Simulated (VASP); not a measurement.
## GaN: Born-charge calculation (part 2 of 2)

The same run, continued: GaN (P6₃mc, 4 atoms in the cell); Kohn-Sham DFT of a periodic cell, PBE, VASP PAW PBE potentials, recommended, no spin polarisation (VASP 6.6.1); cutoff 200 eV, 12×12×6 k-mesh, Gaussian smearing of 0.02 eV. The structure derives from an entry of the Crystallography Open Database.

Geometry of the input (Å; fractional positions):
```
2.8638  0.0000  -0.0000
-1.4319  2.4802  0.0000
-0.0000  0.0000  4.6870
Ga 0.3333  0.6667  0.0003
Ga 0.6667  0.3333  0.5003
N  0.3333  0.6667  0.3747
N  0.6667  0.3333  0.8747
```

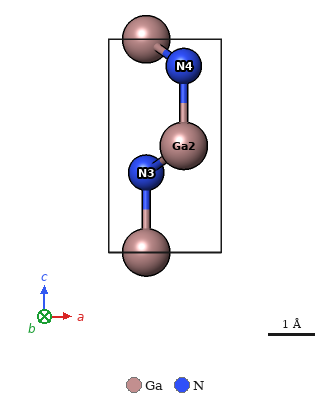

*The input geometry (ball-and-stick view of the cell of the calculation, along the b axis; atoms are numbered from 1 in the order of the input). An atom can appear more than once, as a periodic image.*

## Parts of OUTCAR, continued
```
  FORCE on cell =-STRESS in cart. coord.  units (eV):
  Direction    XX          YY          ZZ          XY          YZ          ZX
  --------------------------------------------------------------------------------------
  -------------------------------------------------------------------------------------
  Total       -8.7077715     -8.7077715     -8.3538054      0.0000000      0.0000000      0.0000000
  in kB     -419.0791783   -419.0791773   -402.0438395      0.0000000      0.0000000      0.0000000
  external PRESSURE =    -413.4007317 kB  Pullay stress =       0.0000000 kB

 VOLUME and BASIS-vectors are now :
 -----------------------------------------------------------------------------
  energy-cutoff  :      200.00
  volume of cell :       33.29
      direct lattice vectors                 reciprocal lattice vectors
     2.863843989  0.000000000  0.000000000     0.349181032  0.201599763  0.000000000
    -1.431921995  2.480161644  0.000000000     0.000000000  0.403199526  0.000000000
     0.000000000  0.000000000  4.686970076     0.000000000  0.000000000  0.213357453

 POSITION                                       TOTAL-FORCE (eV/Angst)
 -----------------------------------------------------------------------------------
     -0.00000      1.65344      0.00150        -0.000000      0.000000      0.007223
      1.43192      0.82672      2.34499        -0.000000      0.000000      0.007223
     -0.00000      1.65344      1.75611         0.000000     -0.000000     -0.007223
      1.43192      0.82672      4.09960        -0.000000      0.000000     -0.007223
 -----------------------------------------------------------------------------------
    total drift:                                0.000006      0.000030      0.004289

  FREE ENERGIE OF THE ION-ELECTRON SYSTEM (eV)
  ---------------------------------------------------
  free  energy   TOTEN  =       -19.6002052619 eV

  energy  without entropy=      -19.6002052619  energy(sigma->0) =      -19.60020526

 HEAD OF MICROSCOPIC STATIC DIELECTRIC TENSOR (INDEPENDENT PARTICLE, excluding Hartree and local field effects)
 ------------------------------------------------------
           5.110471    -0.000000     0.000000
          -0.000000     5.110471     0.000000
          -0.000000     0.000000     5.230827
 ------------------------------------------------------

 Free energy of the ion-electron system (eV)
  ---------------------------------------------------
  ---------------------------------------------------
  free energy    TOTEN  =        -0.39153090 eV

  energy without entropy =       -0.39153090

------------------------ aborting loop because EDIFF is reached ----------------------------------------

--------------------------------------- Ionic step        2  -------------------------------------------

------------------------ aborting loop because EDIFF is reached ----------------------------------------

--------------------------------------- Ionic step        3  -------------------------------------------

------------------------ aborting loop because EDIFF is reached ----------------------------------------

 PIEZOELECTRIC TENSOR FIELD DIRECTION 3  (e Angst)
 -----------------------------------------------------------------------------
     0.88993 -0.00000  0.00000           (  0.13961 -0.00000  0.00000)
    -0.00000  0.88993 -0.00000           ( -0.00000  0.13961  0.00000)
    -0.00000 -0.00000 -1.93511           (  0.00000  0.00000 -0.32411)

 PIEZOELECTRIC TENSOR FIELD DIRECTION 3  (C/m^2)
 -----------------------------------------------------------------------------
     0.42830 -0.00000  0.00000
    -0.00000  0.42830 -0.00000
    -0.00000 -0.00000 -0.93131

[... ionic steps 4 to 9 ...]

--------------------------------------- Ionic step       10  -------------------------------------------

------------------------ aborting loop because EDIFF is reached ----------------------------------------

[... ionic steps 11 to 11 ...]

--------------------------------------- Ionic step       12  -------------------------------------------

 Free energy of the ion-electron system (eV)
  ---------------------------------------------------
  ---------------------------------------------------
  free energy    TOTEN  =        -0.23208964 eV

  energy without entropy =       -0.23208964

------------------------ aborting loop because EDIFF is reached ----------------------------------------

 INTERNAL STRAIN TENSOR  FOR ION    3  DIRECTION 3   (eV/Angst):
 -----------------------------------------------------------------------------
    21.55457 -0.00000 -0.00000
    -0.00000 21.55457 -0.00000
    -0.00000  0.00000-41.75035

 MACROSCOPIC STATIC DIELECTRIC TENSOR (including local field effects in DFT)
 ------------------------------------------------------
           4.992749    -0.000000     0.000000
          -0.000000     4.992749     0.000000
           0.000000     0.000000     5.121990
 ------------------------------------------------------

 PIEZOELECTRIC TENSOR (including local field effects)  for field in x, y, z        (e  Angst)
          XX          YY          ZZ          XY          YZ          ZX
  --------------------------------------------------------------------------------
  x     0.00000    -0.00000     0.00000     0.00000    -0.00000     1.14756
  y     0.00000     0.00000     0.00000     0.00000     1.14757    -0.00000
  z     0.88993     0.88993    -1.93511    -0.00000     0.00000    -0.00000

 PIEZOELECTRIC TENSOR (including local field effects)  for field in x, y, z        (C/m^2)
          XX          YY          ZZ          XY          YZ          ZX
  --------------------------------------------------------------------------------
  x     0.00000    -0.00000     0.00000     0.00000    -0.00000     0.55229
  y     0.00000     0.00000     0.00000     0.00000     0.55229    -0.00000
  z     0.42830     0.42830    -0.93131    -0.00000     0.00000    -0.00000

 BORN EFFECTIVE CHARGES (including local field effects) (in |e|, cummulative output)
 ---------------------------------------------------------------------------------
 ion    1
    1     2.40880    -0.00000     0.00000
    2    -0.00000     2.40880     0.00000
    3     0.00000    -0.00000     2.50783
 ion    2
    1     2.40880    -0.00000    -0.00000
    2    -0.00000     2.40880    -0.00000
    3     0.00000     0.00000     2.50783
 ion    3
    1    -2.40880     0.00000    -0.00000
    2     0.00000    -2.40880    -0.00000
    3     0.00000     0.00000    -2.50783
 ion    4
    1    -2.40880     0.00000     0.00000
    2     0.00000    -2.40880     0.00000
    3     0.00000     0.00000    -2.50783

 INTERNAL STRAIN TENSOR FOR ION    4 for displacements in x,y,z  (eV/Angst):
          X           Y           Z          XY          YZ          ZX
  --------------------------------------------------------------------------------
  x    -0.00000     0.00000     0.00000    32.02561    -0.00000    21.36722
  y    32.02561   -32.02561     0.00000     0.00000    21.50989    -0.00000
  z    21.55457    21.55457   -41.75035    -0.00000    -0.00000     0.00000

 SECOND DERIVATIVES (NOT SYMMETRIZED)
 ------------------------------------
               1X          1Y          1Z          2X          2Y          2Z          3X          3Y          3Z          4X          4Y          4Z
  1X   -35.301448    0.000000    0.000000    1.790894   -0.000000    0.000000   -1.423417    0.000000    0.000000   34.933971   -0.000000   -0.000000
  1Y     0.000000  -35.301448    0.000000   -0.000000    1.790894    0.000000    0.000000   -1.423417    0.000000   -0.000000   34.933971    0.000000
  1Z     0.000000    0.000000  -48.949144    0.000000    0.000000   15.562884    0.000000    0.000000   27.755730   -0.000000    0.000000    5.630530
  2X     1.790894   -0.000000    0.000000  -35.301448    0.000000    0.000000   34.933971   -0.000000    0.000000   -1.423417    0.000000    0.000000
  2Y    -0.000000    1.790894   -0.000000    0.000000  -35.301448   -0.000000   -0.000000   34.933971    0.000000    0.000000   -1.423417   -0.000000
  2Z     0.000000   -0.000000   15.562884   -0.000000   -0.000000  -48.949144    0.000000    0.000000    5.630530   -0.000000   -0.000000   27.755730
  3X    -1.450392    0.000000    0.000000   34.908831   -0.000000   -0.000000  -35.214203    0.000000    0.000000    1.755763   -0.000000    0.000000
  3Y     0.000000   -1.450392    0.000000   -0.000000   34.908831    0.000000    0.000000  -35.214203    0.000000   -0.000000    1.755763    0.000000
  3Z    -0.000000    0.000000   27.725510    0.000000   -0.000000    5.550301    0.000000   -0.000000  -45.325832    0.000000    0.000000   12.050021
  4X    34.908831   -0.000000    0.000000   -1.450392    0.000000   -0.000000    1.755763   -0.000000    0.000000  -35.214203    0.000000    0.000000
  4Y    -0.000000   34.908831    0.000000    0.000000   -1.450392   -0.000000   -0.000000    1.755763   -0.000000    0.000000  -35.214203   -0.000000
  4Z     0.000000    0.000000    5.550301    0.000000    0.000000   27.725510   -0.000000   -0.000000   12.050021   -0.000000    0.000000  -45.325832

 Eigenvectors and eigenvalues of the dynamical matrix
 ----------------------------------------------------

   1 f  =   32.225801 THz   202.480681 2PiTHz 1074.937026 cm-1   133.275145 meV
             X         Y         Z           dx          dy          dz
     -0.000000  1.653441  0.001504    -0.000000   -0.000000    0.147497
      1.431922  0.826721  2.344989     0.000000    0.000000   -0.147497
     -0.000000  1.653441  1.756110    -0.000000   -0.000000   -0.691552
      1.431922  0.826721  4.099595     0.000000    0.000000    0.691552

   2 f  =   27.774948 THz   174.515148 2PiTHz  926.472556 cm-1   114.867905 meV
             X         Y         Z           dx          dy          dz
     -0.000000  1.653441  0.001504    -0.286605    0.002463    0.000000
      1.431922  0.826721  2.344989     0.286605   -0.002463    0.000000
     -0.000000  1.653441  1.756110    -0.646390    0.005554   -0.000000
      1.431922  0.826721  4.099595     0.646390   -0.005554   -0.000000

   3 f  =   27.774948 THz   174.515148 2PiTHz  926.472555 cm-1   114.867905 meV
             X         Y         Z           dx          dy          dz
     -0.000000  1.653441  0.001504    -0.002463   -0.286605   -0.000000
      1.431922  0.826721  2.344989     0.002463    0.286605    0.000000
     -0.000000  1.653441  1.756110    -0.005554   -0.646390    0.000000
      1.431922  0.826721  4.099595     0.005554    0.646390   -0.000000

   4 f  =   26.486072 THz   166.416901 2PiTHz  883.480278 cm-1   109.537545 meV
             X         Y         Z           dx          dy          dz
     -0.000000  1.653441  0.001504    -0.289338    0.002486    0.000000
      1.431922  0.826721  2.344989    -0.289338    0.002486    0.000000
     -0.000000  1.653441  1.756110     0.645172   -0.005544   -0.000000
      1.431922  0.826721  4.099595     0.645172   -0.005544   -0.000000

   5 f  =   26.486072 THz   166.416901 2PiTHz  883.480277 cm-1   109.537545 meV
             X         Y         Z           dx          dy          dz
     -0.000000  1.653441  0.001504     0.002486    0.289338   -0.000000
      1.431922  0.826721  2.344989     0.002486    0.289338   -0.000000
     -0.000000  1.653441  1.756110    -0.005544   -0.645172    0.000000
      1.431922  0.826721  4.099595    -0.005544   -0.645172    0.000000

   6 f  =   26.417581 THz   165.986560 2PiTHz  881.195665 cm-1   109.254289 meV
             X         Y         Z           dx          dy          dz
     -0.000000  1.653441  0.001504     0.000000    0.000000    0.289560
      1.431922  0.826721  2.344989     0.000000   -0.000000    0.289560
     -0.000000  1.653441  1.756110    -0.000000    0.000000   -0.645101
      1.431922  0.826721  4.099595    -0.000000    0.000000   -0.645101

   7 f  =   13.754249 THz    86.420493 2PiTHz  458.792348 cm-1    56.882976 meV
             X         Y         Z           dx          dy          dz
     -0.000000  1.653441  0.001504     0.000000   -0.000000    0.691552
      1.431922  0.826721  2.344989     0.000000    0.000000   -0.691552
     -0.000000  1.653441  1.756110    -0.000000   -0.000000    0.147497
      1.431922  0.826721  4.099595    -0.000000   -0.000000   -0.147497

   8 f  =    1.978971 THz    12.434244 2PiTHz   66.011381 cm-1     8.184364 meV
             X         Y         Z           dx          dy          dz
     -0.000000  1.653441  0.001504     0.646390   -0.005556    0.000000
      1.431922  0.826721  2.344989    -0.646390    0.005556    0.000000
     -0.000000  1.653441  1.756110    -0.286605    0.002464    0.000000
      1.431922  0.826721  4.099595     0.286605   -0.002464    0.000000

   9 f  =    1.978971 THz    12.434244 2PiTHz   66.011381 cm-1     8.184364 meV
             X         Y         Z           dx          dy          dz
     -0.000000  1.653441  0.001504     0.005556    0.646390   -0.000000
      1.431922  0.826721  2.344989    -0.005556   -0.646390   -0.000000
     -0.000000  1.653441  1.756110    -0.002464   -0.286605   -0.000000
      1.431922  0.826721  4.099595     0.002464    0.286605   -0.000000

  10 f/i=    0.007696 THz     0.048353 2PiTHz    0.256698 cm-1     0.031826 meV
             X         Y         Z           dx          dy          dz
     -0.000000  1.653441  0.001504     0.247236   -0.595946    0.000000
      1.431922  0.826721  2.344989     0.247236   -0.595946    0.000000
     -0.000000  1.653441  1.756110     0.110877   -0.267262    0.000000
      1.431922  0.826721  4.099595     0.110877   -0.267262    0.000000

  11 f/i=    0.007696 THz     0.048353 2PiTHz    0.256698 cm-1     0.031826 meV
             X         Y         Z           dx          dy          dz
     -0.000000  1.653441  0.001504     0.595946    0.247236    0.000000
      1.431922  0.826721  2.344989     0.595946    0.247236    0.000000
     -0.000000  1.653441  1.756110     0.267262    0.110877    0.000000
      1.431922  0.826721  4.099595     0.267262    0.110877    0.000000

  12 f/i=    0.016352 THz     0.102743 2PiTHz    0.545443 cm-1     0.067626 meV
             X         Y         Z           dx          dy          dz
     -0.000000  1.653441  0.001504    -0.000000    0.000000    0.645101
      1.431922  0.826721  2.344989    -0.000000    0.000000    0.645101
     -0.000000  1.653441  1.756110    -0.000000    0.000000    0.289560
      1.431922  0.826721  4.099595    -0.000000    0.000000    0.289560

--------------------------------------------------------------------------------------------------------

 MACROSCOPIC STATIC DIELECTRIC TENSOR IONIC CONTRIBUTION
 ------------------------------------------------------
           1.883790    -0.000000    -0.000000
          -0.000000     1.883790    -0.000000
          -0.000000    -0.000000     2.051260
 ------------------------------------------------------

 ELASTIC MODULI CONTR FROM IONIC RELAXATION (kBar)
 Direction    XX          YY          ZZ          XY          YZ          ZX
 --------------------------------------------------------------------------------
 XX       -4023.1923   1343.2272   2600.1251      0.0000     -0.0000      0.0000
 YY        1343.2272  -4023.1923   2600.1251      0.0000      0.0000     -0.0000
 ZZ        2600.1251   2600.1251  -5045.3272     -0.0000     -0.0000     -0.0000
 XY           0.0000      0.0000     -0.0000  -2683.2097     -0.0000      0.0000
 YZ          -0.0000     -0.0000     -0.0000     -0.0000  -1256.3305      0.0000
 ZX           0.0000     -0.0000     -0.0000      0.0000      0.0000  -1320.1076
 --------------------------------------------------------------------------------

 PIEZOELECTRIC TENSOR IONIC CONTR  for field in x, y, z        (C/m^2)
          XX          YY          ZZ          XY          YZ          ZX
  --------------------------------------------------------------------------------
  x     0.00000    -0.00000    -0.00000     0.00000     0.00000    -1.48386
  y    -0.00000     0.00000    -0.00000     0.00000    -1.44757     0.00000
  z    -1.56003    -1.56003     3.02710     0.00000     0.00000     0.00000
```

## CONTCAR
```
GaN
   1.00000000000000
     2.8638439892999998    0.0000000000000000    0.0000000000000000
    -1.4319219946999999    2.4801616442999999    0.0000000000000000
     0.0000000000000000    0.0000000000000000    4.6869700759999997
  Ga              N
     2     2
Direct
     0.3333333300000021    0.6666666699999979    0.0003208489180295
     0.6666666699999979    0.3333333300000021    0.5003208489180295
     0.3333333300000021    0.6666666699999979    0.3746791510819705
     0.6666666699999979    0.3333333300000021    0.8746791510819705

  0.00000000E+00  0.00000000E+00  0.00000000E+00
  0.00000000E+00  0.00000000E+00  0.00000000E+00
  0.00000000E+00  0.00000000E+00  0.00000000E+00
  0.00000000E+00  0.00000000E+00  0.00000000E+00
```

## Results in brief

| quantity | value |
| --- | --- |
| outcome | converged |
| space group (tolerance 0.01 Å) | P6₃mc (186) |
| electrons treated | 36 |
| gap on the k-point mesh | 3.28 eV |
| ε∞ (xx, yy, zz) | 4.99, 4.99, 5.12 |
| hardware | 4 threads of AMD EPYC (Zen 3), 1656 GiB of memory available, shared host |
| wall time | 2.7 min (CPU time 11 min) |
| peak memory | 0.3 GiB |

A closer look at the VASP input:

There is a fault in the input of the VASP run above. ENCUT = 200 eV lies below the default cutoff (ENMAX) of the N potential. An incomplete basis shows most in the stress, where it acts as a false pressure (Pulay stress), and so also in a relaxed cell. The usual choice for stresses is about 1.3 times the largest ENMAX.

So the calculation was run again with this line in the INCAR, and nothing else changed:

```
ENCUT = 520
```

|  | first run | second run |
| --- | --- | --- |
| gap on the k mesh (eV) | 3.28 | 3.96 |
| electronic dielectric constant, mean of the diagonal | 5.04 | 4.82 |
| largest Born charge in size, mean of the diagonal (e) | 2.44 | 2.50 |
| lowest mode of the calculated cell (cm⁻¹) | -1 | 0 |
| highest mode of the calculated cell (cm⁻¹) | 1075 | 1009 |

A negative frequency stands for an imaginary one. With the change the gap rises by 0.68 eV and the highest mode falls by 66 cm⁻¹ (6.1 %). As far as this setting goes, the second run's values are the better ones. The other settings and the input cell are as before, and weren't tested.

Both runs used VASP 6.6.1, the later one in a build with local bug fixes that don't change this comparison. The second took 19 min on one core of an Intel Xeon 6975P-C, on a shared host.

Launch command:

```sh
cat potpaw_PBE.64/Ga_d/POTCAR potpaw_PBE.64/N/POTCAR > POTCAR
mpirun -np 4 vasp_std > vasp.out
```
